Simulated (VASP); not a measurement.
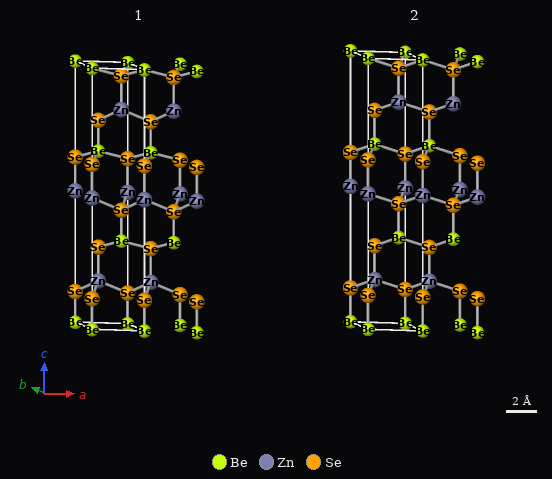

Two geometries of a crystal of BeZnSe$_{2}$ (a generated structure, set up in R3m), drawn at one scale. One is the start of a relaxation, the other its converged end. Style: ball-and-stick. Shown: the conventional cell (3 times the calculation's cell), repeated 2 × 1 × 1 with one cell outlined, slightly off an axis. Lengths and directions refer to the drawn axes.

Level of theory: Kohn-Sham DFT of a periodic cell, PBEsol, VASP PAW PBE potentials, recommended in VASP 6.6.1. (plane-wave cutoff 200 eV; k-point mesh 8 × 8 × 8; occupations gaussian; smearing width 0.02 eV; no spin polarisation)

Question: Which one is relaxed?

Answer: Structure 1 is the relaxed one. The run lets cell and atoms move. A Se atom moves most relative to the cell: 0.14 Å along −c. Largest moves by element: Se 0.14 Å, Zn 0.04 Å, Be 0.02 Å. The volume changes by −11.6 %, with a = b 3.830 → 3.668 Å (−4.2 %), c 18.763 → 18.091 Å (−3.6 %). Among the contacts that change: Be–Se 2.345 → 2.137 Å, Be–Se 2.345 → 2.206 Å, Se–Zn 2.345 → 2.318 Å. Among the angles between lasting bonds that change: Zn–Se–Zn 109.5° → 104.6°, Se–Zn–Se 109.5° → 104.6°, Se–Zn–Se 109.5° → 114.0°. The space group stays R3m (No. 160). The energy falls by 181 meV per atom in 10 geometry steps. Largest force component: 0.84 eV/Å at the start, 0.0098 eV/Å at the end. The pressure goes from −17.19 to 0.01 GPa. At step 1 the optimiser overshot: the energy rose above the start, and the next steps came back. The volume changes by over a tenth within one run on a fixed set of plane waves, so the end point should be relaxed again from the new cell.

Time and hardware: the PBEsol cell relaxation behind this (4 atoms in its input) took 2.1 min (wall time) on one MPI rank of Intel Xeon 6975P-C (Granite Rapids). The command was `mpirun -np 1 vasp_std > vasp.out`. The host was shared with other jobs.

A closer look at the VASP input:

There is a fault in the input of the VASP run above. ENCUT = 200 eV lies below the default cutoff (ENMAX) of the Zn potential. An incomplete basis shows most in the stress, where it acts as a false pressure (Pulay stress), and so also in a relaxed cell. The usual choice for stresses is about 1.3 times the largest ENMAX.

So the calculation was run again with this line in the INCAR, all else as before:

```
ENCUT = 360
```

|  | first run | second run |
| --- | --- | --- |
| relaxed volume per atom (Å³) | 17.57 | 19.63 |
| relaxed length of the first cell vector (Å) | 3.668 | 3.810 |
| relaxed length of the third cell vector (Å) | 6.391 | 6.622 |
| gap on the k mesh (eV) | 1.97 | 2.23 |

With the change the relaxed volume per atom grows by 2.06 Å³ (12 %) and the gap rises by 0.26 eV. As far as this setting goes, the second run's values are the better ones. The other settings and the input cell are as before, and weren't tested. The table's cell vectors are those of the input file, which needn't be the axes named or drawn above.

Both runs used VASP 6.6.1, the later one in a build with local bug fixes that don't change this comparison. The second took 157 s on one core of an Intel Xeon 6975P-C, on a shared host.
